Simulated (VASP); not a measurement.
# Geometry relaxation of Ga$_{4}$AsN$_{3}$ (part 5 of 5)

Continued. System: Ga$_{4}$AsN$_{3}$ (Cm, 8 atoms in the cell). Method: Kohn-Sham DFT of a periodic cell, LDA, VASP PAW LDA potentials, recommended, no spin polarisation (VASP 6.6.1); cutoff 300 eV, 4×4×3 k-mesh, Gaussian smearing of 0.02 eV. 

Geometry of the input (Å; fractional positions):
```
0.0000  -2.4089  -2.4089
2.4089  4.8178  -2.4089
4.8178  -2.4089  2.4089
Ga 0.7500  0.5000  0.2500
Ga 0.5000  -0.0000  0.5000
Ga 0.2500  0.5000  0.7500
Ga 0.0000  0.0000  0.0000
N  0.9375  0.8750  0.3125
N  0.6875  0.3750  0.5625
N  0.4375  0.8750  0.8125
As 0.1875  0.3750  0.0625
```

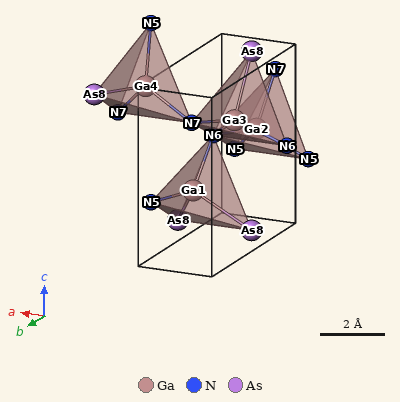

Fig. 1: The geometry at step 23, counting from 0 (polyhedral view of the cell of the calculation, seen at an oblique angle; polyhedra are completed across the faces of the cell; atoms are numbered from 1 in the order of the input).

Trajectory as extended XYZ, continued
```
8
Lattice="-0.0000 -2.3230 -2.3230 2.3226 4.6755 -2.3525 4.6506 -2.3445 2.3445" Properties=species:S:1:pos:R:3:forces:R:3 step=20 energy=-49.91419
Ga    2.6561    0.0399   -2.3628    0.0047   0.0009  -0.0009
Ga    2.3846   -2.2773   -0.0457   -0.0054  -0.0016   0.0016
Ga    4.4867    0.1099   -0.1099   -0.0024  -0.0008   0.0008
Ga    6.7807   -0.1867   -2.1363   -0.0119   0.0016  -0.0016
N     3.6071    1.2066   -3.5296   -0.0003  -0.0006   0.0006
N     3.4968   -1.1585   -1.1645    0.0055  -0.0011   0.0011
N     5.6907    1.1664   -1.1664    0.0062   0.0011  -0.0011
As    1.1143    1.1409   -1.1409    0.0037   0.0005  -0.0005
8
Lattice="-0.0000 -2.3230 -2.3230 2.3227 4.6755 -2.3526 4.6506 -2.3445 2.3445" Properties=species:S:1:pos:R:3:forces:R:3 step=21 energy=-49.91419
Ga    2.6561    0.0399   -2.3629    0.0017  -0.0023   0.0023
Ga    2.3845   -2.2773   -0.0457   -0.0045   0.0029  -0.0029
Ga    4.4866    0.1100   -0.1100    0.0063  -0.0039   0.0039
Ga    6.7807   -0.1866   -2.1364   -0.0044   0.0019  -0.0019
N     3.6072    1.2067   -3.5297   -0.0028  -0.0001   0.0001
N     3.4968   -1.1584   -1.1646    0.0023  -0.0002   0.0002
N     5.6909    1.1664   -1.1664   -0.0005   0.0019  -0.0019
As    1.1143    1.1410   -1.1410    0.0019  -0.0002   0.0002
8
Lattice="-0.0000 -2.3230 -2.3230 2.3227 4.6755 -2.3525 4.6506 -2.3445 2.3445" Properties=species:S:1:pos:R:3:forces:R:3 step=22 energy=-49.91419
Ga    2.6561    0.0399   -2.3629    0.0034  -0.0003   0.0003
Ga    2.3845   -2.2773   -0.0457   -0.0048  -0.0001   0.0001
Ga    4.4866    0.1099   -0.1099    0.0008  -0.0018   0.0018
Ga    6.7807   -0.1866   -2.1363   -0.0086   0.0020  -0.0020
N     3.6072    1.2067   -3.5297   -0.0010  -0.0005   0.0005
N     3.4968   -1.1584   -1.1645    0.0040  -0.0008   0.0008
N     5.6908    1.1664   -1.1664    0.0034   0.0013  -0.0013
As    1.1143    1.1409   -1.1409    0.0029   0.0001  -0.0001
8
Lattice="-0.0000 -2.3230 -2.3230 2.3227 4.6755 -2.3525 4.6506 -2.3445 2.3445" Properties=species:S:1:pos:R:3:forces:R:3 step=23 energy=-49.91419
Ga    2.6561    0.0399   -2.3629    0.0024  -0.0015   0.0015
Ga    2.3845   -2.2773   -0.0457   -0.0048   0.0017  -0.0017
Ga    4.4866    0.1099   -0.1099    0.0040  -0.0031   0.0031
Ga    6.7807   -0.1866   -2.1364   -0.0057   0.0020  -0.0020
N     3.6072    1.2067   -3.5297   -0.0023  -0.0003   0.0003
N     3.4968   -1.1584   -1.1645    0.0030  -0.0005   0.0005
N     5.6908    1.1664   -1.1664    0.0012   0.0017  -0.0017
As    1.1143    1.1410   -1.1410    0.0022   0.0000   0.0000
8
Lattice="-0.0000 -2.3231 -2.3231 2.3227 4.6755 -2.3524 4.6505 -2.3444 2.3444" Properties=species:S:1:pos:R:3:forces:R:3 step=25 energy=-49.91420
Ga    2.6562    0.0397   -2.3628    0.0012  -0.0002   0.0002
Ga    2.3842   -2.2772   -0.0459   -0.0029   0.0003  -0.0003
Ga    4.4868    0.1098   -0.1098   -0.0010   0.0011  -0.0011
Ga    6.7803   -0.1866   -2.1365   -0.0041   0.0012  -0.0012
N     3.6070    1.2066   -3.5297   -0.0017   0.0012  -0.0012
N     3.4969   -1.1585   -1.1646    0.0036  -0.0017   0.0017
N     5.6907    1.1665   -1.1665    0.0000   0.0007  -0.0007
As    1.1144    1.1409   -1.1409    0.0049  -0.0026   0.0026
8
Lattice="-0.0000 -2.3231 -2.3231 2.3227 4.6755 -2.3523 4.6505 -2.3444 2.3444" Properties=species:S:1:pos:R:3:forces:R:3 step=26 energy=-49.91420
Ga    2.6562    0.0397   -2.3628    0.0002   0.0005  -0.0005
Ga    2.3841   -2.2772   -0.0460   -0.0014  -0.0004   0.0004
Ga    4.4868    0.1097   -0.1097   -0.0030   0.0028  -0.0028
Ga    6.7802   -0.1866   -2.1366   -0.0022   0.0006  -0.0006
N     3.6070    1.2065   -3.5297   -0.0015   0.0019  -0.0019
N     3.4969   -1.1585   -1.1646    0.0031  -0.0020   0.0020
N     5.6907    1.1665   -1.1665   -0.0007   0.0001  -0.0001
As    1.1145    1.1409   -1.1409    0.0056  -0.0035   0.0035
8
Lattice="-0.0000 -2.3233 -2.3233 2.3226 4.6754 -2.3522 4.6504 -2.3444 2.3444" Properties=species:S:1:pos:R:3:forces:R:3 step=27 energy=-49.91420
Ga    2.6562    0.0395   -2.3628    0.0002  -0.0004   0.0004
Ga    2.3840   -2.2772   -0.0461    0.0002   0.0003  -0.0003
Ga    4.4868    0.1097   -0.1097   -0.0006  -0.0009   0.0009
Ga    6.7799   -0.1867   -2.1366   -0.0003   0.0002  -0.0002
N     3.6068    1.2064   -3.5297   -0.0012   0.0018  -0.0018
N     3.4971   -1.1587   -1.1646    0.0014  -0.0011   0.0011
N     5.6906    1.1665   -1.1665   -0.0016   0.0007  -0.0007
As    1.1147    1.1407   -1.1407    0.0019  -0.0006   0.0006
```

Key numbers

| quantity | value |
| --- | --- |
| outcome | converged |
| space group (tolerance 0.01 Å) | Cm (8) |
| electrons treated | 72 |
| free energy | −49.9142 eV |
| Fermi energy | 7.678 eV |
| gap on the k-point mesh | none (metallic) |
| pressure | −0.03 GPa |
| final volume | 101.23 Å³ |
| largest force (length of the vector) at the end | 0.003 eV/Å |
| final cell | a = 3.286 Å, b = 5.726 Å, c = 5.711 Å, α = 99.99°, β = 90.00°, γ = 106.67° |
| hardware | 2 threads of Intel Xeon @ 2.50GHz (Skylake/Cascade Lake), 64 GiB of memory available, shared host |
| wall time | 4.7 min (CPU time 9.4 min) |
| peak memory | 0.16 GiB |

Notes

The volume changed by more than 5 % on the plane waves of the start, so the result carries a basis error; a second relaxation from the end is advised.

Checking the settings:

There is a fault in the input of the VASP run above. ENCUT = 300 eV lies below the default cutoff (ENMAX) of the N potential. An incomplete basis shows most in the stress, where it acts as a false pressure (Pulay stress), and so also in a relaxed cell. The usual choice for stresses is about 1.3 times the largest ENMAX.

The run was repeated with this line in the INCAR, and nothing else changed:

```
ENCUT = 520
```

|  | first run | second run |
| --- | --- | --- |
| relaxed volume per atom (Å³) | 12.65 | 13.42 |
| relaxed length of the first cell vector (Å) | 3.286 | 3.358 |
| relaxed length of the second cell vector (Å) | 5.726 | 5.823 |
| relaxed length of the third cell vector (Å) | 5.711 | 5.829 |

With the change the relaxed volume per atom grows by 0.77 Å³ (6.1 %). As far as this setting goes, the second run's values are the better ones. The other settings and the input cell are as before, and weren't tested.

Both runs used VASP 6.6.1, the later one in a build with local bug fixes that don't change this comparison. The second took 19 min on one core of an Intel Xeon Platinum 8375C, on a shared host.

The run was launched with:

```sh
cat potpaw_LDA.64/Ga_d/POTCAR potpaw_LDA.64/N/POTCAR potpaw_LDA.64/As/POTCAR > POTCAR
mpirun -np 2 vasp_std > vasp.out
```
